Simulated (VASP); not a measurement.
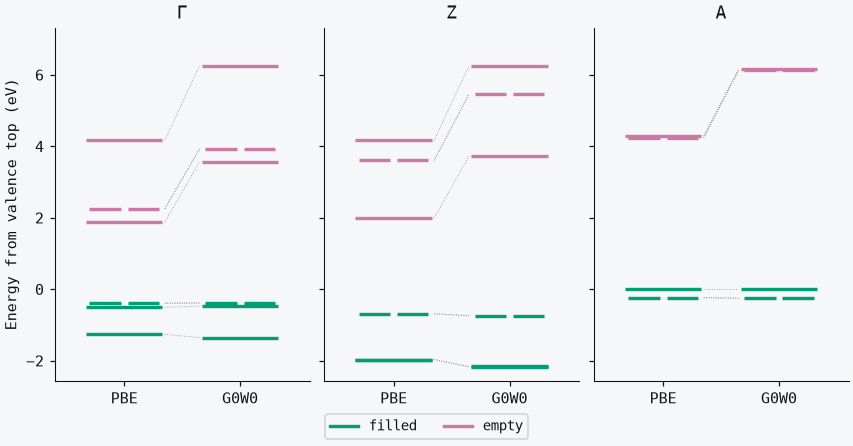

Levels at Γ, Z and A in PBE and in G0W0, each set counted from its own valence top. Degenerate partners of corrected states are drawn at the same energy.

System: BaTiO₃, space group P4mm, 5 atoms in the cell; a = 3.967 Å, c = 4.066 Å (tetragonal axes). Starting point: PBE, VASP PAW PBE potentials, release 64 (Ba_sv_GW, Ti_sv_GW, O_GW), no spin polarisation, no spin-orbit coupling, 4×4×4 k mesh, 500 eV cutoff, Gaussian smearing of 0.01 eV (VASP). Many-body step: G0W0 with GW iterations 1, cutoff of the response function 150 eV, frequency points 48 and empty bands 241.

What does G0W0 do to the gap?

Over the k points that were corrected, the smallest gap goes from 1.87 eV in PBE (A to Γ) to 3.56 eV in G0W0 (A to Γ), a change of +1.69 eV (+91 %).

What are the quasiparticle weights at the band edges?

The quasiparticle weight (renormalisation factor) lies between 0.69 and 0.74 for the top filled and first empty levels.

Is the correction a rigid shift of the empty levels?

Counted from the valence top, the lowest empty level moves by +1.69 eV at Γ, +1.74 eV at Z and +1.89 eV at A; over the 18 points that were corrected the shifts run from +1.69 to +1.89 eV: a spread of 0.20 eV on a mean of 1.78 eV, so one scissor shift describes this level well.

| k point | PBE direct gap (eV) | G0W0 direct gap (eV) |
| --- | --- | --- |
| Γ | 2.26 | 3.95 |
| Z | 2.68 | 4.47 |
| A | 4.23 | 6.12 |

Bands, screening cutoff and mesh are small and nothing is extrapolated, so the quasiparticle values aren't converged. The cell was derived from a database entry in an earlier step, so it needn't be the measured one.

Time and hardware: the VASP run behind this (5 atoms in its input) took 9.4 min (wall time) on 4 MPI ranks of AMD EPYC 9R45 (Zen 5). Command: `mpirun -np 4 vasp_std > vasp.out`. The host was shared, so the time is rough.

A second look at the settings:

The output of the VASP run above holds a warning:

```
Automatic setting of frequency mesh for GW failed. Frequency mesh
properly not suitable for determining QP energies. Consider
increasing number of kpoints.
```

The frequency grid, with NOMEGA = 48 and OMEGAMAX left to VASP, is too coarse for a Kohn–Sham gap of 1.86 eV. The warning speaks of k-points, but it appears when OMEGAMAX/NOMEGA is more than about half the Kohn–Sham gap, and a denser frequency grid ends it on the same k mesh.

So the calculation was run again with these lines in the INCAR, all else as before:

```
NOMEGA = 96
OMEGAMAX = 30
```

The warning no longer appears. A third run, with NOMEGA = 192, tests whether that is enough.

|  | first run | second run | third run |
| --- | --- | --- | --- |
| quasiparticle gap (eV) | 3.56 | 3.38 | 3.35 |
| least direct quasiparticle gap (eV) | 3.95 | 3.77 | 3.75 |

The coarse grid made the gap 0.18 eV wider than the second run's. Refining further moves it by only 0.03 eV, so about 3.35 eV is the value to keep from these settings. The k mesh, the bands and the response cutoff are unchanged, so this says nothing about their convergence.

All runs used VASP 6.6.1, the later ones in a build with local bug fixes that don't change this comparison. The second took 33 min on one core of an Intel Xeon 6975P-C, on a shared host.
